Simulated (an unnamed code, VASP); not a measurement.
# GaP: VASP beside the unnamed code

One calculation is typed for both programs; each brings its own data sets and cutoff. How far apart do they land?

Program: the unnamed code. Level of theory: plane waves, with VASP 6.6.1 beside it; single point at PBE and dielectric response at PBE. Results are calculated unless marked as measured.

### 1. Set-up

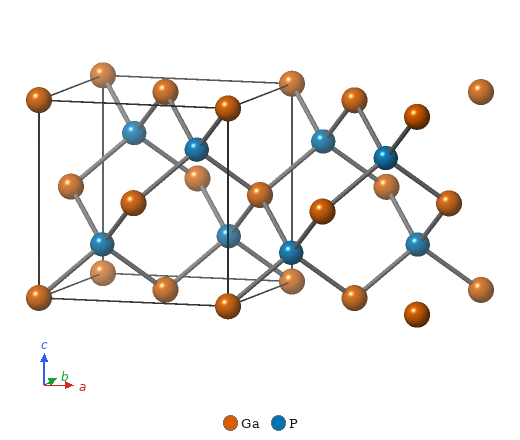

The cell as given, slightly off an axis (gallium orange, phosphorus blue). 2×1×1 cells are drawn. This picture shows the conventional cell, with its axes. Bonds to atoms that aren't drawn are left out. Some periodic images of atoms are drawn too.

### 2. VASP: single point, PBE

A single point gives forces, pressure and levels at one fixed geometry, so differences don't come from the geometry; what else differs is listed under the comparison.

Lines of VASP's logs that name or quote its potential files are left out.

Contents of INCAR:

```
SYSTEM = GaP
PREC = Accurate
ENCUT = 400
EDIFF = 1E-07
NELM = 100
ISMEAR = 0
SIGMA = 0.01
LREAL = .FALSE.
ALGO = Normal
GGA = PE
NBANDS = 15
LORBIT = 11
LWAVE = .FALSE.
LCHARG = .FALSE.
KPAR = 2
```

Contents of POSCAR:

```
GaP
1.0
    0.0000000000      2.7252500000      2.7252500000
    2.7252500000      0.0000000000      2.7252500000
    2.7252500000      2.7252500000      0.0000000000
Ga P
1 1
Direct
    0.0000000000      0.0000000000      0.0000000000
    0.7500000000      0.7500000000      0.7500000000
```

Contents of KPOINTS:

```
Automatic mesh
0
Gamma
8 8 8
0 0 0
```

PAW data sets: Ga_d and P (PBE family, release 64).

The run is started by

```console
> mpirun -np 2 vasp_std
```

Numbers of over 12 decimals in the logs are rounded to 6 here.

Output:

```text
[banner, memory and clock lines left out]
running    2 mpi-ranks, on    1 nodes
 distrk:  each k-point on    1 cores,    2 groups
 distr:  one band on    1 cores,    1 groups

 POSCAR found type information on POSCAR GaP
 POSCAR found :  2 types and       2 ions
 LDA part: xc-table for (Slater+PW92), standard interpolation
 POSCAR, INCAR and KPOINTS ok, starting setup
 FFT: planning ... GRIDC
 FFT: planning ... GRID_SOFT
 FFT: planning ... GRID
 WAVECAR not read
 entering main loop
       N       E                     dE             d eps       ncg     rms          rms(c)
DAV:   1     0.734999256355E+02    0.73500E+02   -0.79844E+03   894   0.147E+03
DAV:   2    -0.368793578451E+01   -0.77188E+02   -0.74224E+02   989   0.289E+02
DAV:   3    -0.929169256836E+01   -0.56038E+01   -0.55797E+01  1052   0.652E+01
[... 8 lines left out ...]
DAV:  12    -0.911240911382E+01    0.35821E-06   -0.30427E-06  1121   0.245E-02    0.275E-03
DAV:  13    -0.911240946022E+01   -0.34640E-06   -0.96276E-07  1087   0.844E-03    0.189E-03
DAV:  14    -0.911240945605E+01    0.41755E-08   -0.31066E-08   785   0.179E-03
   1 F= -.91124095E+01 E0= -.91124095E+01  d E =-.318405E-32
```

From OUTCAR (step 2):

```text
ion  position               nearest neighbor table
   1  0.000  0.000  0.000-   2 2.36   2 2.36   2 2.36   2 2.36
   2  0.750  0.750  0.750-   1 2.36   1 2.36   1 2.36   1 2.36

  LATTYP: Found a face centered cubic cell.
 ALAT       =     5.4505000000

 Subroutine GETGRP returns: Found 24 space group operations
 (whereof 24 operations were pure point group operations)

The static configuration has the point symmetry T_d .

 Found     29 irreducible k-points:

   k-points           NKPTS =     29   k-points in BZ     NKDIM =     29   number of bands    NBANDS=     15

   dimension x,y,z NGX =    28 NGY =   28 NGZ =   28
   dimension x,y,z NGXF=    56 NGYF=   56 NGZF=   56

   ENCUT  =  400.0 eV  29.40 Ry    5.42 a.u.   6.29  6.29  6.29*2*pi/ulx,y,z

   NELECT =      18.0000    total number of electrons

 k-points in reciprocal lattice and weights: Automatic mesh
   0.00000000  0.00000000  0.00000000       0.002
   0.12500000  0.00000000  0.00000000       0.016
   0.25000000  0.00000000  0.00000000       0.016
   0.37500000  0.00000000  0.00000000       0.016
   0.50000000  0.00000000  0.00000000       0.008
   0.12500000  0.12500000  0.00000000       0.012
   0.25000000  0.12500000  0.00000000       0.047
   0.37500000  0.12500000  0.00000000       0.047
   0.50000000  0.12500000  0.00000000       0.047
[...]
-0.37500000  0.50000000  0.12500000       0.023
  -0.25000000  0.50000000  0.25000000       0.012

 average (electrostatic) potential at core
       1 -65.3825       2 -83.4042

 E-fermi :   4.7332

 k-point     1 :       0.0000    0.0000    0.0000
  band No.  band energies     occupation
    ...
      5      -9.7991      2.00000
      6      -7.8408      2.00000
      7       4.6529      2.00000
      8       4.6529      2.00000
      9       4.6529      2.00000
     10       6.4766      0.00000
     11       8.5386      0.00000
     12       8.5386      0.00000
     13       8.5386      0.00000
     14      13.4577      0.00000
    ...

 k-point     2 :       0.1250    0.0000    0.0000
  band No.  band energies     occupation
    ...
      5      -9.7992      2.00000
      6      -7.6384      2.00000
      7       3.0239      2.00000
      8       4.4232      2.00000
      9       4.4232      2.00000
     10       7.1008      0.00000
     11       8.8886      0.00000
     12       8.8886      0.00000
     13       9.1223      0.00000
     14      13.8167      0.00000
    ...

 k-point     3 :       0.2500    0.0000    0.0000
  band No.  band energies     occupation
    ...
      5      -9.7981      2.00000
      6      -7.0647      2.00000
      7       0.7767      2.00000
      8       3.9905      2.00000
      9       3.9905      2.00000
     10       6.8065      0.00000
     11       9.3954      0.00000
     12       9.3954      0.00000
     13      11.0038      0.00000
     14      13.6341      0.00000
    ...

  Total        0.5766248      0.5766248      0.5766248      0.0000000     -0.0000000      0.0000000
  in kB       22.8220596     22.8220596     22.8220596      0.0000000     -0.0000000      0.0000000
  external PRESSURE =      22.8220596 kB  Pullay stress =       0.0000000 kB

  energy-cutoff  :      400.00
  volume of cell :       40.48
      direct lattice vectors                 reciprocal lattice vectors
     0.000000000  2.725250000  2.725250000    -0.183469406  0.183469406  0.183469406
     2.725250000  0.000000000  2.725250000     0.183469406 -0.183469406  0.183469406
     2.725250000  2.725250000  0.000000000     0.183469406  0.183469406 -0.183469406

 POSITION                                       TOTAL-FORCE (eV/Angst)
 -----------------------------------------------------------------------------------
      0.00000      0.00000      0.00000        -0.000000      0.000000      0.000000
      4.08788      4.08788      4.08788         0.000000     -0.000000     -0.000000
 -----------------------------------------------------------------------------------
    total drift:                               -0.000002     -0.000002     -0.000002

  FREE ENERGIE OF THE ION-ELECTRON SYSTEM (eV)
  ---------------------------------------------------
  free  energy   TOTEN  =        -9.1124094560 eV

  energy  without entropy=       -9.1124094560  energy(sigma->0) =       -9.11240946

 total charge
# of ion       s       p       d       tot
------------------------------------------
    1        0.862   0.849  10.012  11.723
    2        1.021   1.524   0.000   2.545
--------------------------------------------------
tot          1.882   2.374  10.012  14.268

[... 3 further parts left out ...]
```

The run ends at a pressure of 2.28 GPa.

### 3. The unnamed code: single point, PBE

The unnamed code runs on its default PAW (the set named soft_2) files.

The same cell, functional, mesh and smearing now go to the unnamed code, which takes its cutoff from its data sets.

Contents of input.yaml:

```yaml
crystal:
  lattice:
    - [0.0, 2.72525, 2.72525]
    - [2.72525, 0.0, 2.72525]
    - [2.72525, 2.72525, 0.0]
  atoms:
    - { symbol: Ga, position: [0.0, 0.0, 0.0] }
    - { symbol: P, position: [0.75, 0.75, 0.75] }
hamiltonian:
  xc: pbe
  pseudopotentials: { kind: paw }
kpoints:
  mp_grid: { grid: [8, 8, 8] }
scf:
  occupations: { method: gaussian, width: 0.01 }
  n_extra_bands: 4
output:
  forces: true
  stress: true
  eigenvalues: true
```

The run is started by

```console
> dft run input.yaml --threads 2 --pin off --max-ram 4608MiB --backend cpu --events-out ev --progress --plain --runs-dir out
```

Output:

```text
scf.n_extra_bands = 4 over 9 filled bands (N_el = 18.0): the run solves 13 bands
Engine: dft, x86_64-unknown-linux-gnu
Pseudopotentials: kind: paw
Pseudopotential: Ga, paw, valence charge 13, recommended cutoff 420 eV (normal), Ga.paw
Pseudopotential: P, paw, valence charge 5, recommended cutoff 420 eV (normal), P.paw
[... 10 lines left out ...]
k-points: 29 of 512 (time reversal used)
Non-local potential: Ga, projectors of the file, l = 0: 2, l = 1: 2, l = 2: 3, l = 3: 1
Non-local potential: P, projectors of the file, l = 0: 2, l = 1: 2, l = 2: 2
PAW form: soft (Blöchl's): semilocal exchange-correlation on the pseudo side does not see the compensation charge
PAW one-centre angular grid: Ga, 590 points (default); XC on 64 Gauss nodes
PAW one-centre angular grid: P, 110 points (default); XC on 64 Gauss nodes
Initial density: superposition of atomic densities (neutral atoms: chi_scale 0, normalization atom), corrected by the library's trained network
Initial wavefunctions: pseudopotential atomic-orbital guess
Functional: x = pbe(κ = 0.804, μ = 0.219515), c = pbe(β = 0.066725)
SCF iter   1: F=—  HF=-4539.548925 eV  |F-HF|=—  |Δ(HF+E_count)|=         —  Δρ=1.57e-3  dr2=1.34e-3  ethr=1.77e-3  ⟨swp⟩=6.7  Hψ=2586  notcnv=0
preconditioner: auto → none  [insulator: Δε(μ)=1.630 eV  Ē_g=15.513 eV  σ=0.010 eV  W_gap=1.00  n_scr=14 (ndim 8)  ℏωp=24.8 eV  f_vac=0.011  D(μ)=0.00/eV (n_scr^D=0)  ε∞_Penn≈3.5]
SCF iter   2: F=—  HF=-4539.548044 eV  |F-HF|=—  |Δ(HF+E_count)|=   8.81e-4  Δρ=1.30e-3  dr2=4.63e-4  ethr=7.42e-6  ⟨swp⟩=3.0  Hψ=1103  notcnv=0
SCF iter   3: F=—  HF=-4539.547842 eV  |F-HF|=—  |Δ(HF+E_count)|=   2.02e-4  Δρ=4.33e-4  dr2=5.75e-5  ethr=2.57e-6  ⟨swp⟩=2.0  Hψ=754  notcnv=0
SCF iter   4: F=—  HF=-4539.547890 eV  |F-HF|=—  |Δ(HF+E_count)|=   4.86e-5  Δρ=1.26e-4  dr2=4.24e-6  ethr=3.19e-7  ⟨swp⟩=2.0  Hψ=737  notcnv=0
SCF iter   5: F=—  HF=-4539.547891 eV  |F-HF|=—  |Δ(HF+E_count)|=   2.58e-7  Δρ=3.10e-5  dr2=4.13e-7  ethr=2.36e-8  ⟨swp⟩=2.0  Hψ=632  notcnv=0
SCF iter   6: F=-4539.547891 eV  HF=-4539.547891 eV  |F-HF|=2.26e-8  |Δ(HF+E_count)|=   4.55e-7  Δρ=1.07e-5  dr2=2.84e-8  ethr=5.56e-10  ⟨swp⟩=6.9  Hψ=1996  notcnv=0
SCF 1 converged in 6 iterations: F = -4539.547891 eV  dr2 = 2.84e-8
  greatest PAW one-centre occupation: 0.994 electrons in one spin orbital (limit 2), on the Ga atom at site 0 (counted from 0), in its partial waves of l = 2
SCF converged after 6 iterations
Free energy (F): -4539.547891 eV
Harris-Foulkes:  -4539.547891 eV  (|F-HF|=2.26e-8)
Internal energy: -4539.547891 eV  (E = F + TS)
E sigma→0 (E₀):  -4539.547891 eV
Fermi energy:    7.907008 eV
--- Per-component energies (eV) ---
  E_band       = -58.220034
  E_kinetic    = 186.315159
  E_local      = -2200.454311  (includes V_loc(G=0)·N_el)
  E_nonlocal   = 458.831779
  E_hartree    = 1017.548626
  E_xc         = -130.787463
  E_vxc        = -119.039707  (∫ρ·V_xc dr)
  E_paw        = -2558.356634  (= ΣΔE_a)
  E_vpaw       = -418.962773  (= ΣTr[D̂ρ^β])
  E_aug_tail   = -0.000104  (compensation charges beyond the density's cutoff)
  E_ewald      = -1312.644944
  E_smearing   = -0.000000  (= −TS)
  E_closure    = 0.000000  (closes the sum)
  Σ components = -4539.547891   (vs F -4539.547891, Δ=0.00e0)
--- Forces (eV/Å), atoms counted from 1 ---
  atom   1  Ga    -0.00000000     0.00000000     0.00000000
  atom   2  P      0.00000000    -0.00000000    -0.00000000
  max |Σ_I F_I| component: 9.25e-17 eV/Å
--- Stress (GPa, compression-positive) ---
        2.505248      -0.000000      -0.000000
       -0.000000       2.505248       0.000000
       -0.000000       0.000000       2.505248
  P = ⅓ Tr σ = 2.5052 GPa (25.052 kbar)
--- Band table (eV; the first three rows and the last of 29) ---
  k-point 0: bands = [... 5 lower, -5.4064, 7.0859, 7.0859, 7.0859, 8.9143, 10.9710, 10.9710, 10.9710]
  k-point 1: bands = [... 5 lower, -5.2039, 5.4583, 6.8561, 6.8561, 9.5376, 11.3201, 11.3201, 11.5529]
  k-point 2: bands = [... 5 lower, -4.6303, 3.2111, 6.4234, 6.4234, 9.2434, 11.8254, 11.8254, 13.4328]
  k-point 28: bands = [... 5 lower, -2.3485, 0.5382, 3.5112, 3.6661, 11.7870, 11.9484, 13.1883, 13.2302]
```

Elapsed: 0.73 s, on 2 threads of Intel Xeon Platinum 8375C at 2.90GHz (Ice Lake), shared host; peak memory 0.33 GiB; 1.3 s of CPU time.

The run ends at a pressure of 2.51 GPa.

### 4. Differences

Known differences besides the PAW data sets themselves: the cutoff is 420 eV in the unnamed code and 400 eV in VASP; VASP leaves aspherical gradient terms in its spheres out (LASPH is not set), the unnamed code keeps them. Total energies have different zeros and are not compared.

Compared:

```
              quantity  unnamed  VASP  difference
        pressure (GPa)    2.51   2.28       +0.22
gap on the k mesh (eV)   1.642  1.639      +0.003
```

### 5. VASP: dielectric response, PBE

The response to a field tests empty states and converges slowly with the mesh.

Contents of INCAR:

```
SYSTEM = GaP
PREC = Accurate
ENCUT = 400
EDIFF = 1E-08
NELM = 100
ISMEAR = 0
SIGMA = 0.01
LREAL = .FALSE.
ALGO = Normal
GGA = PE
NBANDS = 15
LWAVE = .FALSE.
LCHARG = .FALSE.
KPAR = 2
LEPSILON = .TRUE.
```

POSCAR is that of step 2.

KPOINTS is that of step 2.

The run is started by

```console
> mpirun -np 2 vasp_std
```

Output:

```text
[... set-up lines as in an earlier step ...]
 entering main loop
       N       E                     dE             d eps       ncg     rms          rms(c)
[... 13 cycles as in an earlier step ...]
DAV:  14    -0.911240945646E+01    0.37644E-08   -0.35232E-08  1086   0.179E-03
   1 F= -.91124095E+01 E0= -.91124095E+01  d E =-.318405E-32
 Linear response reoptimize wavefunctions to high precision
DAV:   1    -0.911240945699E+01   -0.53024E-09   -0.42038E-09  1073   0.454E-04
DAV:   2    -0.911240945700E+01   -0.81855E-11   -0.14638E-10   659   0.936E-05
 Linear response G [H, r] |phi>, progress :
  Direction:   1
       N       E                     dE             d eps       ncg     rms
RMM:   1    -0.404344971861E+02   -0.40434E+02    0.16809E+02  1008   0.232E+02
RMM:   2    -0.492857001394E+02   -0.88512E+01   -0.13195E+01  1814   0.343E+01
RMM:   3    -0.509270048065E+02   -0.16413E+01   -0.15087E+00  1764   0.837E+00
RMM:   4    -0.510151831053E+02   -0.88178E-01   -0.32377E-01  1879   0.230E+00
[...]
RMM:  16    -0.509970285079E+02    0.11712E-06   -0.80157E-06  1046   0.191E-03
[...]
RMM:  12    -0.122480338429E+01    0.18437E-05    0.18607E-08  5239   0.304E-04    0.383E-05
RMM:  13    -0.122480291775E+01    0.46655E-06    0.10274E-07  3030   0.135E-04    0.469E-06
 change of polarisation eV/A/(eV/A) component  2 :     0.747     2.275     0.331
 dielectric tensor                  component  2 :     3.341    11.168     1.482
 Linear response to external field, progress :
  Direction:   3
       N       E                     dE             d eps       ncg     rms          rms(c)
RMM:   1    -0.165303714685E+00   -0.16530E+00    0.48232E+00  3144   0.809E+00
RMM:   2    -0.119552407656E+01   -0.10302E+01   -0.73533E-02  5639   0.175E+00    0.149E+00
RMM:   3    -0.116287725051E+01    0.32647E-01   -0.28879E-02  5770   0.986E-01    0.874E-01
RMM:   4    -0.120337716866E+01   -0.40500E-01   -0.28045E-02  5775   0.960E-01    0.181E-01
[...]
RMM:  11    -0.122480539948E+01    0.10481E-04    0.34436E-07  5958   0.826E-04    0.115E-04
RMM:  12    -0.122480335349E+01    0.20460E-05   -0.55516E-08  5309   0.306E-04    0.397E-05
RMM:  13    -0.122480288832E+01    0.46517E-06    0.13618E-07  3052   0.137E-04    0.451E-06
 change of polarisation eV/A/(eV/A) component  3 :     0.598     0.525     2.275
 dielectric tensor                  component  3 :     2.673     2.348    11.168
 Born effective charges drift removed
```

From OUTCAR (step 5):

```text
  Total        0.5769035      0.5769035      0.5769035     -0.0000000      0.0000000     -0.0000000
  in kB       22.8330915     22.8330915     22.8330915     -0.0000000      0.0000000     -0.0000000
  external PRESSURE =      22.8330915 kB  Pullay stress =       0.0000000 kB

 MACROSCOPIC STATIC DIELECTRIC TENSOR (including local field effects in DFT)
 ------------------------------------------------------
          11.167652    -0.000000     0.000000
           0.000000    11.167652     0.000000
           0.000000     0.000000    11.167652
 ------------------------------------------------------

[... 3 parts as in an earlier step ...]
```

### 6. The unnamed code: dielectric response, PBE

The same cell, functional and mesh now go to the unnamed code, which takes its cutoff from its data sets.

input.yaml, the sections that differ from step 3:

```yaml
scf:
  occupations: { method: fixed }
dielectric:
  method: response
# crystal, hamiltonian, kpoints: as in step 3
# output: removed
```

The run is started by

```console
> dft run input.yaml --threads 2 --pin off --max-ram 4608MiB --backend cpu --events-out ev --progress --plain --runs-dir out
```

Output:

```text
[...]
Crystal: 2 atoms, lattice volume = 40.481 Å³
Basis set: ecut = 420 eV, 749 PW (Γ), exchange–correlation on 54×54×54 points (8 copies of the dense FFT grid, shifted against one another)
Bands: 13, of which v1, the nominal top of the filled ones, is band 9 counted from 1 (8 counted from 0)
Symmetry: 24 space group operations
k-points: 95 of 512 (irreducible under 4 space group operations, time reversal used)
[...]
site 0:
         2.14767   -0.00000   -0.00000
         0.00000    2.14767    0.00000
        -0.00000    0.00000    2.14767
    site 1:
        -2.14767    0.00000    0.00000
        -0.00000   -2.14767   -0.00000
         0.00000   -0.00000   -2.14767
  Z* charge neutrality: 2.283e-4 e pre-enforcement
  solved inside a basis spanned on kpoints, on 10×10×10 k-points transformed towards the longest dipole: ε∞ is read to err by 2.8e-2, Z* by 1.4e-2 e (field_mesh: kpoints solves on kpoints); Z* is corrected for what the basis lacks
[key lines of the parts left out:]
SCF converged after 8 iterations
Free energy (F): -4539.547891 eV
Fermi energy:    7.085932 eV
```

Elapsed: 16 s, on 2 threads; peak memory 0.58 GiB.

### 7. Side by side

What differs besides the data sets and the points named for the pairs above, as far as they apply: VASP's response is taken on the typed mesh, the unnamed code refines its own for the field response alone. Total energies have different zeros and are not compared.

The two programs side by side:

```
                                     quantity  unnamed  VASP  difference
                                        ε∞ xx   10.37  11.17     -7.11 %
                                        ε∞ yy   10.37  11.17     -7.11 %
                                        ε∞ zz   10.37  11.17     -7.11 %
Born charge of Ga1 (mean of the diagonal) (e)    2.15   2.22       -0.07
 Born charge of P2 (mean of the diagonal) (e)   -2.15  -2.22       +0.07
```

### 8. Further runs

The difference is large enough to ask for its cause, so further runs change the set-up of one program at a time, as the table lists.

```
                                        run  difference in ε∞ xx (%)
                                   as above                     -7.1
  unnamed's larger PAW set (cutoff 1300 eV)                     -7.0
norm-conserving potentials (cutoff 1088 eV)                     -6.5
```

Wall times of the further runs, in the table's order: the unnamed code 81 s and the unnamed code 35 s, on 2 threads of Intel Xeon Platinum 8375C at 2.90GHz (Ice Lake), shared host.

### 9. Summary of results

```
difference in gap on the k mesh (single point, PBE) : 0.0034 eV
difference in ε∞ xx (dielectric response, PBE)      : -7.1 %
```

The difference in ε∞ xx is -7.1 % (dielectric response, PBE), beyond the 5 % picked in this series as the mark of a large difference. For dielectric response, PBE: no further run halves the difference in ε∞ xx; only the unnamed code's side was varied, and the unnamed code's runs with other potentials lie closer to each other than to VASP, which for this quantity points to VASP's side; this was not tested here. Differences of this kind measure data sets and numerical settings, not the functional's error against experiment.

### A fault in the set-up: too coarse a k mesh for the dielectric tensor

The dielectric tensor of VASP's dielectric run in step 5 comes from a 8×8×8 mesh. It converges far more slowly with the k mesh than the energy does, because the transitions with the least energy weigh most and often lie in a small part of the zone. VASP doesn't warn of that, so only denser meshes can show it.

The rerun has a denser mesh. Changes to INCAR:

```diff
-KPAR = 2
+KPAR = 8
```

KPOINTS:

```
Automatic mesh
0
Gamma
16 16 16
0 0 0
```

KPAR shares the k points among the ranks. Before and after:

| run | k mesh | ε∞ xx | Born charge xx of the first Ga (e) | Born charge xx of the first P (e) |
| --- | --- | --- | --- | --- |
| first run | 8×8×8 | 11.168 | 2.216 | -2.216 |
| the same again | 8×8×8 | 11.168 | 2.216 | -2.216 |
| test | 12×12×12 | 10.449 | 2.167 | -2.167 |
| rerun | 16×16×16 | 10.362 | 2.162 | -2.162 |

The last step of the series changes these results by at most 0.088 in ε∞ and 0.005 e, which is about how well the rerun is converged in this setting. The first run was on 2 MPI ranks of AMD EPYC 7R43 (Zen 3), shared host. The new runs used another build of VASP 6.6.1, on 8 MPI ranks of AMD EPYC (Zen 3) in a virtual machine, shared host.

ε∞ xx goes from 11.168 to 10.362 (-7.2 %), the Born charge xx of the first Ga goes from 2.216 to 2.162 e (-2.4 %) and the Born charge xx of the first P goes from -2.216 to -2.162 e (-2.4 %). These values supersede the first ones. Other numbers and conclusions above still rest on the first settings, and may be off too.

Beside the unnamed code, whose run is unchanged and keeps its own mesh (differences are the unnamed code less VASP):

| quantity | unnamed code | VASP, first | VASP, rerun | difference, first | difference, rerun |
| --- | --- | --- | --- | --- | --- |
| ε∞ xx, the unnamed code on PAW | 10.373 | 11.168 | 10.362 | -0.795 | +0.011 |
| mean Born charge of the first Ga (e), the unnamed code on PAW | 2.148 | 2.216 | 2.162 | -0.068 | -0.015 |
| mean Born charge of the first P (e), the unnamed code on PAW | -2.148 | -2.216 | -2.162 | +0.068 | +0.015 |
| mean Born charge of the first Ga (e), the unnamed code on PAW accurate | 2.151 | 2.216 | 2.162 | -0.065 | -0.012 |
| mean Born charge of the first P (e), the unnamed code on PAW accurate | -2.151 | -2.216 | -2.162 | +0.065 | +0.012 |
| mean Born charge of the first Ga (e), the unnamed code on NC | 2.149 | 2.216 | 2.162 | -0.066 | -0.013 |
| mean Born charge of the first P (e), the unnamed code on NC | -2.149 | -2.216 | -2.162 | +0.066 | +0.013 |

The rerun lies closer to the unnamed code in every row, so VASP's set-up was at least part of the first difference there.

[Lines on the potential files, build, host, timing and source positions are cut from VASP's logs without a mark.]

[Logs are printed without paths, hosts, clocks, repeated set-up lines and the standing remarks that a program may print on its own settings, such as how far it seeks lower states.]

[Hosts, paths, dates, database ids (printed as entryN), source tags and the programs' standing remarks are cut or masked in the printed files.]
